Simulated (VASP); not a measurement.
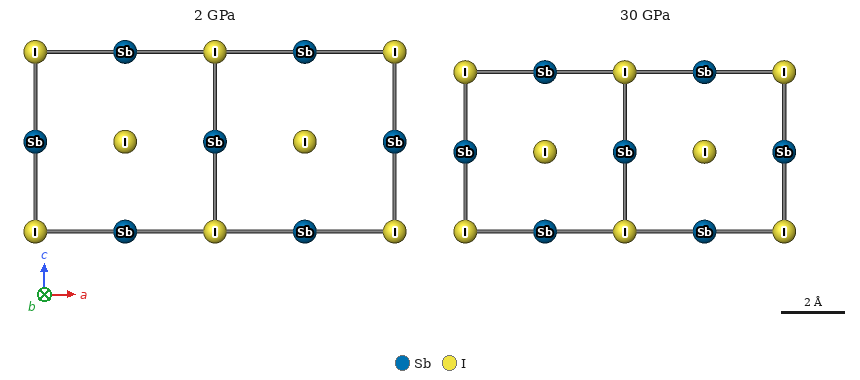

Crystalline Sb$_{3}$I$_{2}$ (a generated structure, set up in Pm-3m), relaxed (cell and atoms) at several target pressures. The picture shows the first and the last member. A ball-and-stick model of the cell of the calculation, repeated 2 × 1 × 1 with one cell outlined, seen along the b axis.

Computed with VASP 6.6.1: PBE, VASP PAW PBE potentials, recommended. Settings: plane-wave cutoff 600 eV; k-point mesh 4 × 4 × 4; occupations fermi-dirac; smearing width 0.05 eV; no spin polarisation.

```
pressure (GPa)  volume (Å³/atom)  a (Å)
             2            38.415  5.770
             5            35.588  5.625
            10                 ?      ?
            20            29.062  5.257
            30            26.853  5.121
```

> One row is withheld. What does the calculation give there?

A parabola through three neighbouring rows (2, 5, 20) gives, with Lagrange weights, (−0.9259)(38.415) + (1.7778)(35.588) + (0.1481)(29.062) = 32.004 Å³/atom. The calculation gives 32.614 Å³/atom (a = 5.463 Å). The estimate is 0.610 Å³/atom too low. From the first member to the last: I–Sb 2.885 → 2.560 Å.

The whole series:

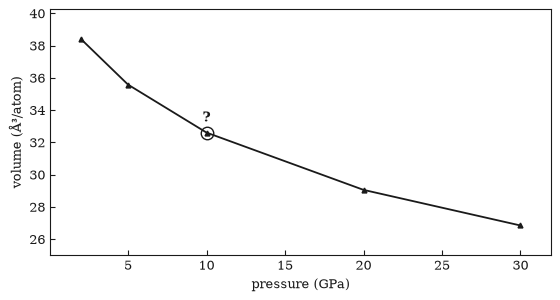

Cost: 5 timed runs behind this (PBE cell relaxation; inputs of 5 atoms) took 72 s to 4.6 min of wall time each (median 1.7 min), on one MPI rank of Intel Xeon Platinum 8488C (Sapphire Rapids). Launch command: `mpirun -np 1 vasp_std > vasp.out`. The hosts were shared, so the times are rough.

Follow-up:

There is a warning in the output of some of the VASP runs behind these results:

```
Your highest band is occupied at some k-points! Unless you are
performing a calculation for an insulator or semiconductor, without
unoccupied bands, you have included TOO FEW BANDS!! Please increase
the parameter NBANDS in file INCAR to ensure that the highest band
is unoccupied at all k-points. It is always recommended to include
a few unoccupied bands to accelerate the convergence of
molecular-dynamics runs (even for insulators or semiconductors),
since the presence of unoccupied bands improves wavefunction
prediction and helps to suppress 'band-crossings'.
```

With so few bands the highest one wasn't always empty. A run without an empty band can't tell whether further states should be occupied, and if they should, its results are off.

The runs in the next table were repeated with the change shown and all else as before. The warning no longer appears. No other runs are compared here.

| run | change | quantity | first run | second run |
| --- | --- | --- | --- | --- |
| Sb3I2, PBE, 4×4×4 mesh, PSTRESS 20 | NBANDS default → 26 | relaxed volume per atom (Å³) | 38.41 | 38.42 |
| Sb3I2, PBE, 4×4×4 mesh, PSTRESS 100 | NBANDS default → 26 | relaxed volume per atom (Å³) | 32.61 | 32.61 |
| Sb3I2, PBE, 4×4×4 mesh, PSTRESS 50 | NBANDS default → 26 | relaxed volume per atom (Å³) | 35.59 | 35.59 |

The values in the table hardly move, which could only be known by checking.

All runs used VASP 6.6.1, the later ones in a build with local bug fixes. The second runs took 102 s to 154 s each on one core of an Intel Xeon, on a shared host.
